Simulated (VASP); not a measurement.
Potential calculation of KSnTeCl

The run: potential calculation of KSnTeCl (interface cell, 8 atoms in the cell). Method and program: Kohn-Sham DFT of a periodic cell, LDA, VASP PAW LDA potentials, recommended, no spin polarisation (VASP 6.6.1).

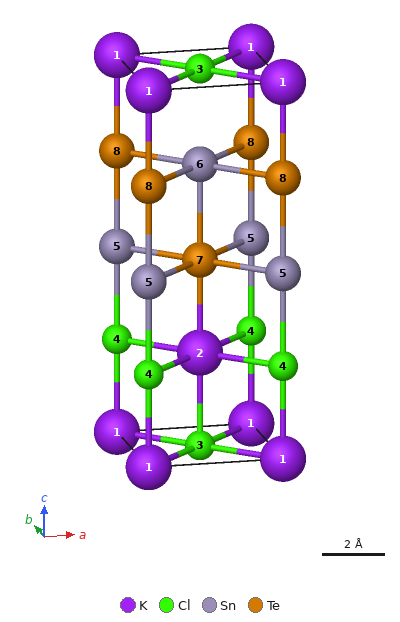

**Figure 1.** The input geometry (ball-and-stick view of the cell of the calculation, seen slightly off an axis; atoms are numbered from 1 in the order of the input).

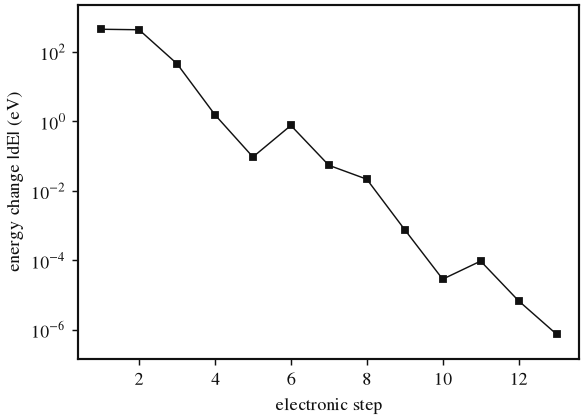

**Figure 2.** Convergence of the self-consistent field: energy change |dE| against the electronic step. It takes 13 electronic steps. The density is held fixed in the first few steps, and dE rises again when its update begins.

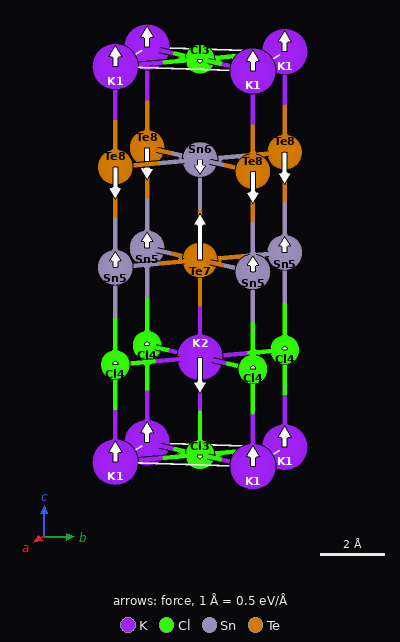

**Figure 3.** Forces on the atoms as white arrows (ball-and-stick view of the cell of the calculation, seen slightly off an axis; atoms are numbered from 1 in the order of the input). The largest act on Te7 (0.76 eV/Å); K2 (0.59 eV/Å); Te8 (0.53 eV/Å); K1 (0.35 eV/Å), among others. The geometry is not a stationary point of this energy.

The input that produced these results follows, with the program's output.

INCAR
```
SYSTEM = KSnTeCl
PREC = Accurate ; ENCUT = 220
EDIFF = 1E-6 ; ISMEAR = 0
SIGMA = 0.05 ; LREAL = .FALSE.
LASPH = .TRUE. ; NELM = 100
ALGO = Normal ; ISIF = 2
LWAVE = .FALSE. ; LCHARG = .TRUE.
LVHAR = .TRUE. ; KPAR = 2
```

KPOINTS
```
Automatic mesh
0
G
  3 3 1
  0 0 0
```

POSCAR
```
KSnTeCl
1.0
    4.4743485272      0.0000000000      0.0000000000
    0.0000000000      4.4743485272      0.0000000000
    0.0000000000      0.0000000000     12.6561743298
K Cl Sn Te
2 2 2 2
Direct
    0.0000000000      0.0000000000      0.0000000000
    0.5000000000      0.5000000000      0.2461808332
    0.5000000000      0.5000000000      0.0000000000
    0.0000000000      0.0000000000      0.2461808332
    0.0000000000      0.0000000000      0.4923616665
    0.5000000000      0.5000000000      0.7461808332
    0.5000000000      0.5000000000      0.4923616665
    0.0000000000      0.0000000000      0.7461808332
```

Command:
```bash
cat potpaw_LDA.64/K_sv/POTCAR potpaw_LDA.64/Cl/POTCAR potpaw_LDA.64/Sn_d/POTCAR potpaw_LDA.64/Te/POTCAR > POTCAR
mpirun -np 2 vasp_std > vasp.out
```

OSZICAR
```
N       E                     dE             d eps       ncg     rms          rms(c)
DAV:   1     0.451104550282E+03    0.45110E+03   -0.21200E+04   274   0.947E+02
DAV:   2     0.147685340682E+02   -0.43634E+03   -0.42801E+03   312   0.294E+02
DAV:   3    -0.311221876737E+02   -0.45891E+02   -0.45676E+02   364   0.106E+02
DAV:   4    -0.326801099869E+02   -0.15579E+01   -0.15527E+01   332   0.202E+01
DAV:   5    -0.327752671955E+02   -0.95157E-01   -0.95105E-01   452   0.366E+00    0.108E+01
DAV:   6    -0.320060683512E+02    0.76920E+00   -0.15740E+00   308   0.486E+00    0.748E+00
DAV:   7    -0.319511511626E+02    0.54917E-01   -0.90729E-01   332   0.341E+00    0.170E+00
DAV:   8    -0.319293236887E+02    0.21827E-01   -0.23753E-01   289   0.204E+00    0.519E-01
DAV:   9    -0.319300927267E+02   -0.76904E-03   -0.13322E-02   340   0.440E-01    0.209E-01
DAV:  10    -0.319300637471E+02    0.28980E-04   -0.14856E-03   412   0.140E-01    0.113E-01
DAV:  11    -0.319299676814E+02    0.96066E-04   -0.46992E-04   300   0.110E-01    0.351E-02
DAV:  12    -0.319299745849E+02   -0.69034E-05   -0.10927E-04   324   0.372E-02    0.240E-02
DAV:  13    -0.319299738296E+02    0.75527E-06   -0.56886E-06   308   0.862E-03
   1 F= -.31929974E+02 E0= -.31929974E+02  d E =-.249616E-17
```

Parts of OUTCAR
```
SYSTEM = KSnTeCl
   PREC = Accurate
   ENCUT = 220
   EDIFF = 1E-6
   ISMEAR = 0
   LREAL = .FALSE.
   LASPH = .TRUE.
   NELM = 100
   ISIF = 2

 ion  position               nearest neighbor table
   1  0.000  0.000  0.000-   4 3.12   3 3.16   3 3.16   3 3.16   3 3.16   8 3.21
   2  0.500  0.500  0.246-   3 3.12   7 3.12   4 3.16   4 3.16   4 3.16   4 3.16
   3  0.500  0.500  0.000-   2 3.12   1 3.16   1 3.16   1 3.16   1 3.16   6 3.21
   4  0.000  0.000  0.246-   1 3.12   5 3.12   2 3.16   2 3.16   2 3.16   2 3.16
   5  0.000  0.000  0.492-   4 3.12   7 3.16   7 3.16   7 3.16   7 3.16   8 3.21
   6  0.500  0.500  0.746-   8 3.16   8 3.16   8 3.16   8 3.16   7 3.21   3 3.21
   7  0.500  0.500  0.492-   2 3.12   5 3.16   5 3.16   5 3.16   5 3.16   6 3.21
   8  0.000  0.000  0.746-   6 3.16   6 3.16   6 3.16   6 3.16   5 3.21   1 3.21

  LATTYP: Found a simple tetragonal cell.
 ALAT       =     4.4743485272
 C/A-ratio  =     2.8286071710

  Lattice vectors:

 A1 = (   4.4743485272,   0.0000000000,   0.0000000000)
 A2 = (   0.0000000000,   4.4743485272,   0.0000000000)
 A3 = (   0.0000000000,   0.0000000000,  12.6561743298)

Analysis of symmetry for initial positions (statically):
=====================================================================
 Subroutine PRICEL returns:
 Original cell was already a primitive cell.

 Routine SETGRP: Setting up the symmetry group for a
 simple tetragonal supercell.

 Subroutine GETGRP returns: Found  8 space group operations
 (whereof  8 operations were pure point group operations)
 out of a pool of 16 trial point group operations.

The static configuration has the point symmetry C_4v.

Analysis of symmetry for dynamics (positions and initial velocities):
=====================================================================
 Subroutine PRICEL returns:
 Original cell was already a primitive cell.

 Routine SETGRP: Setting up the symmetry group for a
 simple tetragonal supercell.

 Subroutine GETGRP returns: Found  8 space group operations
 (whereof  8 operations were pure point group operations)
 out of a pool of 16 trial point group operations.

The dynamic configuration has the point symmetry C_4v.

 Subroutine INISYM returns: Found  8 space group operations
 (whereof  8 operations are pure point group operations),
 and found     1 'primitive' translations

----------------------------------------------------------------------------------------

                                     Primitive cell

  volume of cell :     253.3740

  direct lattice vectors                    reciprocal lattice vectors
     4.474348527  0.000000000  0.000000000     0.223496224  0.000000000  0.000000000
     0.000000000  4.474348527  0.000000000     0.000000000  0.223496224  0.000000000
     0.000000000  0.000000000 12.656174330     0.000000000  0.000000000  0.079012818

  length of vectors
     4.474348527  4.474348527 12.656174330     0.223496224  0.223496224  0.079012818

  position of ions in fractional coordinates (direct lattice)
     0.000000000  0.000000000  0.000000000
     0.500000000  0.500000000  0.246180833
     0.500000000  0.500000000  0.000000000
     0.000000000  0.000000000  0.246180833
     0.000000000  0.000000000  0.492361667
     0.500000000  0.500000000  0.746180833
     0.500000000  0.500000000  0.492361667
     0.000000000  0.000000000  0.746180833

  ion indices of the primitive-cell ions
   primitive index   ion index
                 1           1
                 2           2
                 3           3
                 4           4
                 5           5
                 6           6
                 7           7
                 8           8

----------------------------------------------------------------------------------------

 KPOINTS: Automatic mesh

Automatic generation of k-mesh.
 Grid dimensions read from file:
 generate k-points for:    3    3    1

 Generating k-lattice:

  Cartesian coordinates                     Fractional coordinates (reciprocal lattice)
     0.074498741  0.000000000  0.000000000     0.333333333  0.000000000  0.000000000
     0.000000000  0.074498741  0.000000000     0.000000000  0.333333333  0.000000000
     0.000000000  0.000000000  0.079012818     0.000000000  0.000000000  1.000000000

  Length of vectors
     0.074498741  0.074498741  0.079012818

  Shift w.r.t. Gamma in fractional coordinates (k-lattice)
     0.000000000  0.000000000  0.000000000

 Subroutine IBZKPT returns following result:
 ===========================================

 Found      3 irreducible k-points:

 Following reciprocal coordinates:
            Coordinates               Weight
  0.000000  0.000000  0.000000      1.000000
  0.333333  0.000000  0.000000      4.000000
  0.333333  0.333333  0.000000      4.000000
   k-points           NKPTS =      3   k-points in BZ     NKDIM =      3   number of bands    NBANDS=     43
   number of dos      NEDOS =    301   number of ions     NIONS =      8
   total plane-waves  NPLWV =  36864
   dimension x,y,z NGX =    24 NGY =   24 NGZ =   64
   dimension x,y,z NGXF=    48 NGYF=   48 NGZF=  128
   ions per type =               2   2   2   2
   NGX,Y,Z   is equivalent  to a cutoff of   8.92,  8.92,  8.41 a.u.
   NGXF,Y,Z  is equivalent  to a cutoff of  17.83, 17.83, 16.81 a.u.
 SYSTEM =  KSnTeCl
   PREC   = accura    normal or accurate (medium, high low for compatibility)
   ISTART =      0    job   : 0-new  1-cont  2-samecut
   ICHARG =      2    charge: 1-file 2-atom 10-const
   ISPIN  =      1    spin polarized calculation?
   LNONCOLLINEAR =      F non collinear calculations
   LSORBIT =      F    spin-orbit coupling
   LASPH  =      T    aspherical Exc in radial PAW
   ENCUT  =  220.0 eV  16.17 Ry    4.02 a.u.   5.41  5.41 15.31*2*pi/ulx,y,z
   NELM   =    100;   NELMIN=  2; NELMDL= -5     # of ELM steps
   EDIFF  = 0.1E-05   stopping-criterion for ELM
   LREAL  =      F    real-space projection
   EDIFFG = 0.1E-04   stopping-criterion for IOM
   NSW    =      0    number of steps for IOM
   IBRION =     -1    ionic relax: 0-MD 1-quasi-New 2-CG
   NFREE  =      0    steps in history (QN), initial steepest desc. (CG)
   ISIF   =      2    stress and relaxation
   ISYM   =      2    0-nonsym 1-usesym 2-fastsym
   POTIM  = 0.5000    time-step for ionic-motion
   TEBEG  =    0.0;   TEEND  =   0.0 temperature during run
   PSTRESS=    0.0 pullay stress
   NELECT =      72.0000    total number of electrons
   NUPDOWN=      -1.0000    fix difference up-down
   EMIN   =  10.00;   EMAX   =-10.00  energy-range for DOS
   EFERMI =   0.00;   METHOD = LEGACY
   ISMEAR =     0;   SIGMA  =   0.05  broadening in eV -4-tet -1-fermi 0-gaus
   EFERMI_NEDOS =   21; number of points for ismear=-14 and -15
   IALGO  =     38    algorithm
   IMIX   =      4    mixing-type and parameters
     AMIX     =   0.40;   BMIX     =  1.00
     AMIX_MAG =   1.60;   BMIX_MAG =  1.00
  volume/ion in A,a.u.               =      31.67       213.73
  Fermi-wavevector in a.u.,A,eV,Ry     =   1.076296  2.033904 15.761161  1.158413
  Thomas-Fermi vector in A             =   2.212176
   LORBIT       =      0    0 simple, 1 ext, 2 COOP (PROOUT), +10 PAW based schemes
   GGA     = CA    functional components
   LHFCALC =     F    Hartree Fock is set to
   AEXX    =    0.0000 exact exchange contribution
   IVDW    =     0    specifies the selected vdW correction
   LEPSILON=     F    determine dielectric tensor
   LRPA    =     F    only Hartree local field effects (RPA)
 non-spin polarized calculation
 Gauss-broadening in eV      SIGMA  =   0.05
  energy-cutoff  :      220.00
  volume of cell :      253.37
 maximum number of plane-waves:      1887
 NGX is ok and might be reduce to    24
   NGX = 11   NGY = 11   NGZ = 31

 number of electron      71.9999881 magnetization

 Free energy of the ion-electron system (eV)
  ---------------------------------------------------
  ext. energy  EPLUGINS =         0.00000000
  ---------------------------------------------------
  free energy    TOTEN  =       -31.92997383 eV

  energy without entropy =      -31.92997383  energy(sigma->0) =      -31.92997383

 E-fermi :   3.4174     XC(G=0):  -8.8916

 val. band max:        3.1167320498   @ k =   0.3333   0.0000   0.0000
 cond. band min:       4.8125837309   @ k =   0.3333   0.0000   0.0000
 fundamental gap:      1.6958516811
 Fermi energy:         3.4173678378

 k-point     1 :       0.0000    0.0000    0.0000
  band No.  band energies     occupation
      1     -26.2987      2.00000
      2     -26.2761      2.00000
      3     -18.0178      2.00000
      4     -17.9990      2.00000
      5     -17.9870      2.00000
      6     -17.9870      2.00000
      7     -17.9725      2.00000
      8     -17.9725      2.00000
      9     -17.9551      2.00000
     10     -17.9511      2.00000
     11     -17.9383      2.00000
     12     -17.9338      2.00000
     13     -11.7007      2.00000
     14     -11.5841      2.00000
     15     -10.1701      2.00000
     16     -10.0601      2.00000
     17     -10.0397      2.00000
     18     -10.0397      2.00000
     19      -9.9982      2.00000
     20      -9.9982      2.00000
     21      -8.3105      2.00000
     22      -7.5774      2.00000
     23      -2.5510      2.00000
     24      -1.8311      2.00000
     25      -0.8355      2.00000
     26       0.0415      2.00000
     27       0.1765      2.00000
     28       0.1765      2.00000
     29       0.3563      2.00000
     30       0.3563      2.00000
     31       0.7036      2.00000
     32       0.7036      2.00000
     33       0.7056      2.00000
     34       1.4239      2.00000
     35       1.4239      2.00000
     36       2.3798      2.00000
     37       5.1182      0.00000
     38       6.1732      0.00000
     39       6.3706      0.00000
     40       7.1959      0.00000
     41       7.2574      0.00000
     42       7.2918      0.00000
     43       7.4979      0.00000

 k-point     2 :       0.3333    0.0000    0.0000
  band No.  band energies     occupation
      1     -26.2953      2.00000
      2     -26.2738      2.00000
      3     -18.0133      2.00000
      4     -17.9989      2.00000
      5     -17.9894      2.00000
      6     -17.9881      2.00000
      7     -17.9752      2.00000
      8     -17.9740      2.00000
      9     -17.9588      2.00000
     10     -17.9460      2.00000
     11     -17.9424      2.00000
     12     -17.9293      2.00000
     13     -11.7913      2.00000
     14     -11.6877      2.00000
     15     -10.1478      2.00000
     16     -10.0859      2.00000
     17     -10.0198      2.00000
     18      -9.9898      2.00000
     19      -9.8959      2.00000
     20      -9.8656      2.00000
     21      -7.8082      2.00000
     22      -7.3241      2.00000
     23      -3.9083      2.00000
     24      -3.4293      2.00000
     25      -0.4943      2.00000
     26      -0.3892      2.00000
     27      -0.2614      2.00000
     28      -0.0033      2.00000
     29       0.0930      2.00000
     30       0.2072      2.00000
     31       0.8898      2.00000
     32       1.4801      2.00000
     33       1.7638      2.00000
     34       2.0901      2.00000
     35       2.4109      2.00000
     36       3.1167      2.00000
     37       4.8126      0.00000
     38       4.8928      0.00000
     39       4.9521      0.00000
     40       5.5691      0.00000
     41       5.8043      0.00000
     42       6.0681      0.00000
     43       7.4526      0.00000

 k-point     3 :       0.3333    0.3333    0.0000
  band No.  band energies     occupation
      1     -26.2926      2.00000
      2     -26.2713      2.00000
      3     -18.0105      2.00000
      4     -17.9967      2.00000
      5     -17.9905      2.00000
      6     -17.9898      2.00000
      7     -17.9757      2.00000
      8     -17.9744      2.00000
      9     -17.9653      2.00000
     10     -17.9489      2.00000
     11     -17.9413      2.00000
     12     -17.9246      2.00000
     13     -11.7176      2.00000
     14     -11.6133      2.00000
     15     -10.1291      2.00000
     16     -10.1014      2.00000
     17     -10.0812      2.00000
     18     -10.0488      2.00000
     19      -9.9789      2.00000
     20      -9.9434      2.00000
     21      -7.4002      2.00000
     22      -7.1073      2.00000
     23      -3.6124      2.00000
     24      -3.3343      2.00000
     25      -0.8550      2.00000
     26      -0.3567      2.00000
     27      -0.2446      2.00000
     28      -0.1933      2.00000
     29      -0.1255      2.00000
     30      -0.0117      2.00000
     31      -0.0020      2.00000
     32       0.3694      2.00000
     33       0.6640      2.00000
     34       1.3862      2.00000
     35       1.4150      2.00000
     36       2.0619      2.00000
     37       5.3160      0.00000
     38       6.0065      0.00000
     39       6.3374      0.00000
     40       6.7206      0.00000
     41       7.0942      0.00000
     42       7.4665      0.00000
     43       8.2632      0.00000

------------------------ aborting loop because EDIFF is reached ----------------------------------------

  FORCE on cell =-STRESS in cart. coord.  units (eV):
  Direction    XX          YY          ZZ          XY          YZ          ZX
  --------------------------------------------------------------------------------------
  -------------------------------------------------------------------------------------
  Total       -7.7659160     -7.7659160     -6.8124888      0.0000000      0.0000000      0.0000000
  in kB      -49.1067509    -49.1067509    -43.0778794      0.0000000      0.0000000      0.0000000
  external PRESSURE =     -47.0971271 kB  Pullay stress =       0.0000000 kB

 VOLUME and BASIS-vectors are now :
 -----------------------------------------------------------------------------
  energy-cutoff  :      220.00
  volume of cell :      253.37
      direct lattice vectors                 reciprocal lattice vectors
     4.474348527  0.000000000  0.000000000     0.223496224  0.000000000  0.000000000
     0.000000000  4.474348527  0.000000000     0.000000000  0.223496224  0.000000000
     0.000000000  0.000000000 12.656174330     0.000000000  0.000000000  0.079012818

 POSITION                                       TOTAL-FORCE (eV/Angst)
 -----------------------------------------------------------------------------------
      0.00000      0.00000      0.00000         0.000000      0.000000      0.354021
      2.23717      2.23717      3.11571         0.000000     -0.000000     -0.592914
      2.23717      2.23717      0.00000         0.000000      0.000000     -0.075948
      0.00000      0.00000      3.11571         0.000000      0.000000      0.069897
      0.00000      0.00000      6.23142        -0.000000      0.000000      0.265178
      2.23717      2.23717      9.44379         0.000000      0.000000     -0.246483
      2.23717      2.23717      6.23142         0.000000     -0.000000      0.755180
      0.00000      0.00000      9.44379         0.000000      0.000000     -0.528932
 -----------------------------------------------------------------------------------
    total drift:                                0.000000     -0.000000     -0.000343

  FREE ENERGIE OF THE ION-ELECTRON SYSTEM (eV)
  ---------------------------------------------------
  free  energy   TOTEN  =       -31.9299738296 eV

  energy  without entropy=      -31.9299738296  energy(sigma->0) =      -31.92997383
```

CONTCAR
```
KSnTeCl
   1.00000000000000
     4.4743485272000001    0.0000000000000000    0.0000000000000000
     0.0000000000000000    4.4743485272000001    0.0000000000000000
     0.0000000000000000    0.0000000000000000   12.6561743298000007
  K               Cl              Sn              Te
     2     2     2     2
Direct
     0.0000000000000000    0.0000000000000000    0.0000000000000000
     0.5000000000000000    0.5000000000000000    0.2461808332000004
     0.5000000000000000    0.5000000000000000    0.0000000000000000
     0.0000000000000000    0.0000000000000000    0.2461808332000004
     0.0000000000000000    0.0000000000000000    0.4923616665000026
     0.5000000000000000    0.5000000000000000    0.7461808332000004
     0.5000000000000000    0.5000000000000000    0.4923616665000026
     0.0000000000000000    0.0000000000000000    0.7461808332000004

  0.00000000E+00  0.00000000E+00  0.00000000E+00
  0.00000000E+00  0.00000000E+00  0.00000000E+00
  0.00000000E+00  0.00000000E+00  0.00000000E+00
  0.00000000E+00  0.00000000E+00  0.00000000E+00
  0.00000000E+00  0.00000000E+00  0.00000000E+00
  0.00000000E+00  0.00000000E+00  0.00000000E+00
  0.00000000E+00  0.00000000E+00  0.00000000E+00
  0.00000000E+00  0.00000000E+00  0.00000000E+00
```

Key numbers

```tsv
quantity	value
outcome	converged
electrons treated	72
free energy	−31.9300 eV
Fermi energy of the self-consistent step	3.417 eV
gap on the k-point mesh	1.70 eV
largest force (length of the vector)	0.755 eV/Å
hardware	2 threads of Intel Xeon (Granite Rapids), 64 GiB of memory available, shared host
wall time	5.4 s (CPU time 8.1 s)
peak memory	0.15 GiB
```

Checking the settings:

There is a fault in the input of the VASP run above. ENCUT = 220 eV lies below the default cutoff (ENMAX) of the K_sv potential. An incomplete basis shows most in the stress, where it acts as a false pressure (Pulay stress), and so also in a relaxed cell. The usual choice for stresses is about 1.3 times the largest ENMAX.

The run was repeated with this line in the INCAR, and nothing else changed:

```
ENCUT = 340
```

|  | first run | second run |
| --- | --- | --- |
| pressure (GPa) | -4.71 | -2.09 |
| gap on the k mesh (eV) | 1.70 | 1.70 |
| largest force on an atom (eV/Å) | 0.755 | 0.753 |

With the change the pressure rises by 2.62 GPa. As far as this setting goes, the second run's values are the better ones. The other settings and the input cell are as before, and weren't tested.

Both runs used VASP 6.6.1, the later one in a build with local bug fixes that don't change this comparison. The second took 14 s on one core of an Intel Xeon 6975P-C, on a shared host.
